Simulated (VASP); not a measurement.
## Ga: geometry relaxation (part 3 of 5)

Continued. System: Ga (4 atoms in the cell). Method: Kohn-Sham DFT of a periodic cell, PBE, VASP PAW PBE potentials, recommended, no spin polarisation (VASP 6.6.1); cutoff 200 eV, 12×12×10 k-mesh, Gaussian smearing of 0.1 eV. The structure derives from an entry of the Crystallography Open Database.

Geometry of the input (Å; fractional positions):
```
2.0957  -3.5866  -0.0000
2.0957  3.5866  0.0000
0.0000  -0.0000  4.2118
Ga 0.8456  0.1544  0.0833
Ga 0.6544  0.3456  0.5833
Ga 0.1544  0.8456  0.9167
Ga 0.3456  0.6544  0.4167
```

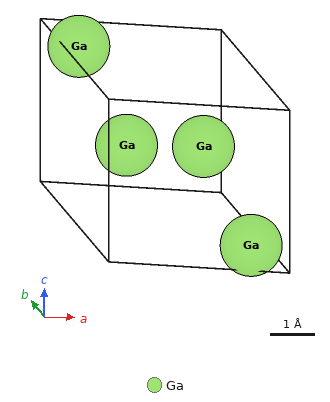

Fig. 1: The structure as given in the input (spheres-only view of the cell of the calculation, seen at an oblique angle).

Parts of OUTCAR, continued
```
 k-point     1 :       0.0000    0.0000    0.0000
  band No.  band energies     occupation
      1      -0.2153      2.00000
      2       1.5180      2.00000
      3       1.5561      2.00000
      4       2.2471      2.00000
      5       2.4071      2.00000
      6       2.4683      2.00000
      7       2.9563      2.00000
      8       3.1764      2.00000
      9       3.2598      2.00000
     10       3.9504      2.00000
     11       4.3392      2.00000
     12       4.6526      2.00000
     13       5.0617      2.00000
     14       5.4613      2.00000
     15       5.4750      2.00000
     16       5.9728      2.00000
     17       6.0162      2.00000
     18       6.8505      2.00000
     19       7.0157      2.00000
     20       7.4869      2.00000
     21       7.6789      2.00000
     22      17.3698      2.00000
     23      21.6633      2.00000
     24      21.7860      2.00000
     25      22.0508      2.00000
     26      26.3423      2.00000
     27      26.7814      1.99907
     28      28.9113      0.00000
     29      29.0073      0.00000
     30      39.1785      0.00000
     31      39.5811      0.00000

 k-point     2 :       0.0833    0.0000    0.0000
  band No.  band energies     occupation
      1      -0.0508      2.00000
      2       1.4221      2.00000
      3       1.6047      2.00000
      4       2.3482      2.00000
      5       2.4795      2.00000
      6       2.5085      2.00000
      7       2.9087      2.00000
      8       3.0220      2.00000
      9       3.3830      2.00000
     10       4.0066      2.00000
     11       4.1110      2.00000
     12       4.6684      2.00000
     13       5.0151      2.00000
     14       5.4665      2.00000
     15       5.4702      2.00000
     16       6.0168      2.00000
     17       6.1300      2.00000
     18       6.8671      2.00000
     19       7.0347      2.00000
     20       7.4960      2.00000
     21       7.5926      2.00000
     22      17.5239      2.00000
     23      20.5235      2.00000
     24      21.8212      2.00000
     25      21.8318      2.00000
     26      24.2162      2.00000
     27      29.0213      0.00000
     28      29.4519      0.00000
     29      30.3277      0.00000
     30      38.2379      0.00000
     31      38.5349      0.00000

 k-point     3 :       0.1667    0.0000    0.0000
  band No.  band energies     occupation
      1       0.4294      2.00000
      2       1.2841      2.00000
      3       1.7469      2.00000
      4       2.4403      2.00000
      5       2.5665      2.00000
      6       2.6766      2.00000
      7       2.8505      2.00000
      8       2.9240      2.00000
      9       3.3938      2.00000
     10       3.6545      2.00000
     11       4.1225      2.00000
     12       4.7285      2.00000
     13       4.9742      2.00000
     14       5.4219      2.00000
     15       5.4845      2.00000
     16       6.0466      2.00000
     17       6.4161      2.00000
     18       6.8317      2.00000
     19       7.1470      2.00000
     20       7.3547      2.00000
     21       7.5051      2.00000
     22      17.9820      2.00000
     23      18.0343      2.00000
     24      21.2799      2.00000
     25      21.9644      2.00000
     26      22.5847      2.00000
     27      30.5608      0.00000
     28      31.0328      0.00000
     29      33.2388      0.00000
     30      36.2268      0.00000
     31      36.2283      0.00000

 k-point     4 :       0.2500    0.0000    0.0000
  band No.  band energies     occupation
      1       1.1709      2.00000
      2       1.2286      2.00000
      3       1.9761      2.00000
      4       2.4107      2.00000
      5       2.6150      2.00000
      6       2.7079      2.00000
      7       2.8087      2.00000
      8       3.0866      2.00000
      9       3.1761      2.00000
     10       3.2825      2.00000
     11       4.2512      2.00000
     12       4.8119      2.00000
     13       5.0880      2.00000
     14       5.3120      2.00000
     15       5.5738      2.00000
     16       6.1336      2.00000
     17       6.6481      2.00000
     18       6.7269      2.00000
     19       7.0243      2.00000
     20       7.3121      2.00000
     21       7.4769      2.00000
     22      15.2955      2.00000
     23      18.7184      2.00000
     24      20.6724      2.00000
     25      21.3592      2.00000
     26      22.1650      2.00000
     27      31.5735      0.00000
     28      32.6685      0.00000
     29      33.3862      0.00000
     30      34.7093      0.00000
     31      37.0525      0.00000

 k-point     5 :       0.3333    0.0000    0.0000
  band No.  band energies     occupation
      1       1.2908      2.00000
      2       1.9654      2.00000
      3       2.3093      2.00000
      4       2.3222      2.00000
      5       2.5640      2.00000
      6       2.6586      2.00000
      7       2.7068      2.00000
      8       2.9653      2.00000
      9       2.9975      2.00000
     10       3.3919      2.00000
     11       4.4286      2.00000
     12       4.8661      2.00000
     13       5.1421      2.00000
     14       5.2946      2.00000
     15       5.8023      2.00000
     16       6.2627      2.00000
     17       6.5439      2.00000
     18       6.7352      2.00000
     19       6.8551      2.00000
     20       7.3861      2.00000
     21       7.4548      2.00000
     22      12.7078      2.00000
     23      19.6010      2.00000
     24      20.2374      2.00000
     25      20.4619      2.00000
     26      22.3455      2.00000
     27      30.8446      0.00000
     28      30.9900      0.00000
     29      34.9749      0.00000
     30      35.5803      0.00000
     31      36.9162      0.00000

 [... the levels of 18 k-points are left out ...]

 k-point    24 :      -0.4167    0.1667    0.0000
  band No.  band energies     occupation
      1       1.1952      2.00000
      2       1.7670      2.00000
      3       1.9857      2.00000
      4       2.1170      2.00000
      5       2.3507      2.00000
      6       2.4613      2.00000
      7       2.7346      2.00000
      8       3.2098      2.00000
      9       3.4970      2.00000
     10       3.8607      2.00000
     11       4.5208      2.00000
     12       4.7964      2.00000
     13       5.2923      2.00000
     14       5.7187      2.00000
     15       5.9566      2.00000
     16       6.1406      2.00000
     17       6.5047      2.00000
     18       6.8167      2.00000
     19       7.2025      2.00000
     20       7.2396      2.00000
     21       7.3857      2.00000
     22      12.7200      2.00000
     23      15.1148      2.00000
     24      20.4504      2.00000
     25      22.9369      2.00000
     26      25.8503      2.00000
     27      30.4960      0.00000
     28      30.6893      0.00000
     29      31.9911      0.00000
     30      32.7303      0.00000
     31      34.6730      0.00000

 [... further k-points ...]

------------------------ aborting loop because EDIFF is reached ----------------------------------------

  FORCE on cell =-STRESS in cart. coord.  units (eV):
  Direction    XX          YY          ZZ          XY          YZ          ZX
  --------------------------------------------------------------------------------------
  -------------------------------------------------------------------------------------
  Total      186.3458321    177.8869306    182.9477108      0.0000000      0.0000000      0.0000000
  in kB    12792.4212317  12211.7276404  12559.1442209      0.0000000      0.0000000      0.0000000
  external PRESSURE =   12521.0976977 kB  Pullay stress =       0.0000000 kB

 VOLUME and BASIS-vectors are now :
 -----------------------------------------------------------------------------
  energy-cutoff  :      200.00
  volume of cell :       23.34
      direct lattice vectors                 reciprocal lattice vectors
     1.488773672 -2.597233713 -0.000000000     0.335846885 -0.192512517  0.000000000
     1.488773672  2.597233713  0.000000000     0.335846885  0.192512517 -0.000000000
     0.000000000  0.000000000  3.017920584     0.000000000 -0.000000000  0.331353981

 POSITION                                       TOTAL-FORCE (eV/Angst)
 -----------------------------------------------------------------------------------
      1.48877     -1.79114      0.25438         0.000000     -6.305914     -2.338147
      1.48877     -0.80610      1.76334         0.000000      6.305914     -2.338147
      1.48877      1.79114      2.76354         0.000000      6.305914      2.338147
      1.48877      0.80610      1.25458         0.000000     -6.305914      2.338147
 -----------------------------------------------------------------------------------
    total drift:                               -0.000000     -0.000000     -0.000000

  FREE ENERGIE OF THE ION-ELECTRON SYSTEM (eV)
  ---------------------------------------------------
  free  energy   TOTEN  =        54.6529800770 eV

  energy  without entropy=       54.6546155620  energy(sigma->0) =       54.65379782

--------------------------------------- Ionic step        3  -------------------------------------------

 number of electron      51.9999857 magnetization

------------------------ aborting loop because EDIFF is reached ----------------------------------------

  FORCE on cell =-STRESS in cart. coord.  units (eV):
  Direction    XX          YY          ZZ          XY          YZ          ZX
  --------------------------------------------------------------------------------------
  -------------------------------------------------------------------------------------
  Total       -2.4590836     -0.8686789     -1.7357355      0.0000000      0.0000000      0.0000000
  in kB      -69.6251220    -24.5952895    -49.1446466      0.0000000      0.0000000      0.0000000
  external PRESSURE =     -47.7883527 kB  Pullay stress =       0.0000000 kB

 VOLUME and BASIS-vectors are now :
 -----------------------------------------------------------------------------
  energy-cutoff  :      200.00
  volume of cell :       56.59
      direct lattice vectors                 reciprocal lattice vectors
     2.016849147 -3.458125969 -0.000000000     0.247911452 -0.144586983  0.000000000
     2.016849147  3.458125969  0.000000000     0.247911452  0.144586983 -0.000000000
     0.000000000  0.000000000  4.056707438     0.000000000 -0.000000000  0.246505329

 POSITION                                       TOTAL-FORCE (eV/Angst)
 -----------------------------------------------------------------------------------
      2.01685     -2.39129      0.33685         0.000000      0.071227      0.051239
      2.01685     -1.06684      2.36520         0.000000     -0.071227      0.051239
      2.01685      2.39129      3.71986         0.000000     -0.071227     -0.051239
      2.01685      1.06684      1.69151         0.000000      0.071227     -0.051239
 -----------------------------------------------------------------------------------
    total drift:                               -0.000000     -0.000000     -0.000000

  FREE ENERGIE OF THE ION-ELECTRON SYSTEM (eV)
  ---------------------------------------------------
  free  energy   TOTEN  =       -10.1478416665 eV

  energy  without entropy=      -10.1458190471  energy(sigma->0) =      -10.14683036

[... ionic steps 4 to 28 ...]

--------------------------------------- Ionic step       29  -------------------------------------------

 number of electron      51.9999898 magnetization

------------------------ aborting loop because EDIFF is reached ----------------------------------------

  FORCE on cell =-STRESS in cart. coord.  units (eV):
  Direction    XX          YY          ZZ          XY          YZ          ZX
  --------------------------------------------------------------------------------------
  -------------------------------------------------------------------------------------
  Total       -0.0059359      0.0096432      0.0150015      0.0000000     -0.0000000      0.0000000
  in kB       -0.1698077      0.2758590      0.4291431      0.0000000     -0.0000000      0.0000000
  external PRESSURE =       0.1783981 kB  Pullay stress =       0.0000000 kB

 VOLUME and BASIS-vectors are now :
 -----------------------------------------------------------------------------
  energy-cutoff  :      200.00
  volume of cell :       56.01
      direct lattice vectors                 reciprocal lattice vectors
     2.002337645 -3.459854677 -0.000000000     0.249708135 -0.144514740 -0.000000000
     2.002337645  3.459854677  0.000000000     0.249708135  0.144514740  0.000000000
     0.000000000 -0.000000000  4.042200198     0.000000000 -0.000000000  0.247390023

 POSITION                                       TOTAL-FORCE (eV/Angst)
 -----------------------------------------------------------------------------------
      2.00234     -2.39323      0.33462         0.000000      0.003236      0.000239
      2.00234     -1.06662      2.35572         0.000000     -0.003236      0.000239
      2.00234      2.39323      3.70758         0.000000     -0.003236     -0.000239
      2.00234      1.06662      1.68648         0.000000      0.003236     -0.000239
 -----------------------------------------------------------------------------------
    total drift:                                0.000000     -0.000000      0.000000

  FREE ENERGIE OF THE ION-ELECTRON SYSTEM (eV)
  ---------------------------------------------------
  free  energy   TOTEN  =       -10.1593315732 eV

  energy  without entropy=      -10.1573968410  energy(sigma->0) =      -10.15836421

--------------------------------------- Ionic step       30  -------------------------------------------

 number of electron      51.9999898 magnetization

------------------------ aborting loop because EDIFF is reached ----------------------------------------

  FORCE on cell =-STRESS in cart. coord.  units (eV):
  Direction    XX          YY          ZZ          XY          YZ          ZX
  --------------------------------------------------------------------------------------
  -------------------------------------------------------------------------------------
  Total       -0.0025591      0.0052799      0.0118414      0.0000000     -0.0000000      0.0000000
  in kB       -0.0732069      0.1510401      0.3387395      0.0000000     -0.0000000      0.0000000
  external PRESSURE =       0.1388576 kB  Pullay stress =       0.0000000 kB

 VOLUME and BASIS-vectors are now :
 -----------------------------------------------------------------------------
  energy-cutoff  :      200.00
  volume of cell :       56.01
      direct lattice vectors                 reciprocal lattice vectors
     2.002304815 -3.459890713 -0.000000000     0.249712230 -0.144513235 -0.000000000
     2.002304815  3.459890713  0.000000000     0.249712230  0.144513235  0.000000000
     0.000000000 -0.000000000  4.042261516     0.000000000 -0.000000000  0.247386270

 POSITION                                       TOTAL-FORCE (eV/Angst)
 -----------------------------------------------------------------------------------
      2.00230     -2.39324      0.33460         0.000000      0.002454      0.000088
      2.00230     -1.06665      2.35573         0.000000     -0.002454      0.000088
      2.00230      2.39324      3.70766         0.000000     -0.002454     -0.000088
      2.00230      1.06665      1.68653         0.000000      0.002454     -0.000088
 -----------------------------------------------------------------------------------
    total drift:                               -0.000000     -0.000000      0.000000

  FREE ENERGIE OF THE ION-ELECTRON SYSTEM (eV)
  ---------------------------------------------------
  free  energy   TOTEN  =       -10.1593321352 eV

  energy  without entropy=      -10.1573978139  energy(sigma->0) =      -10.15836497

--------------------------------------- Ionic step       31  -------------------------------------------

 number of electron      51.9999899 magnetization

 Free energy of the ion-electron system (eV)
  ---------------------------------------------------
  ext. energy  EPLUGINS =         0.00000000
  ---------------------------------------------------
  free energy    TOTEN  =       -10.15933277 eV

  energy without entropy =      -10.15739938  energy(sigma->0) =      -10.15836607

 E-fermi :   8.5821     XC(G=0): -12.4080

 val. band max:        8.5796073534   @ k =   0.2500   0.2500   0.0000
 cond. band min:       8.5990798973   @ k =  -0.3333   0.1667   0.0000
 fundamental gap:      0.0194725439
 Fermi energy:         8.5821040455
```

(Continued in part 4 of 5.)

The PBE cell relaxation behind this (4 atoms in its input) took 20 min on one MPI rank of AMD EPYC 7R13 (Zen 3). The command was `mpirun -np 1 vasp_std > vasp.out`. The host was shared with other jobs, which can slow a run.

Checking the settings:

There is a fault in the input of the VASP run above. ENCUT = 200 eV lies below the default cutoff (ENMAX) of the Ga_d potential. An incomplete basis shows most in the stress, where it acts as a false pressure (Pulay stress), and so also in a relaxed cell. The usual choice for stresses is about 1.3 times the largest ENMAX.

The run was repeated with this line in the INCAR, all else as before:

```
ENCUT = 380
```

|  | first run | second run |
| --- | --- | --- |
| relaxed volume per atom (Å³) | 14.00 | 20.34 |
| relaxed length of the first cell vector (Å) | 3.998 | 4.498 |
| relaxed length of the third cell vector (Å) | 4.042 | 4.590 |

With the change the relaxed volume per atom grows by 6.34 Å³ (45 %). As far as this setting goes, the second run's values are the better ones. But the second run ends far from its input cell, whose plane waves it kept, so it should be relaxed again from there. The other settings and the input cell are as before, and weren't tested.

Both runs used VASP 6.6.1, the later one in a build with local bug fixes that don't change this comparison. The second took 35 min on one core of an Intel Xeon Platinum 8375C, on a shared host.
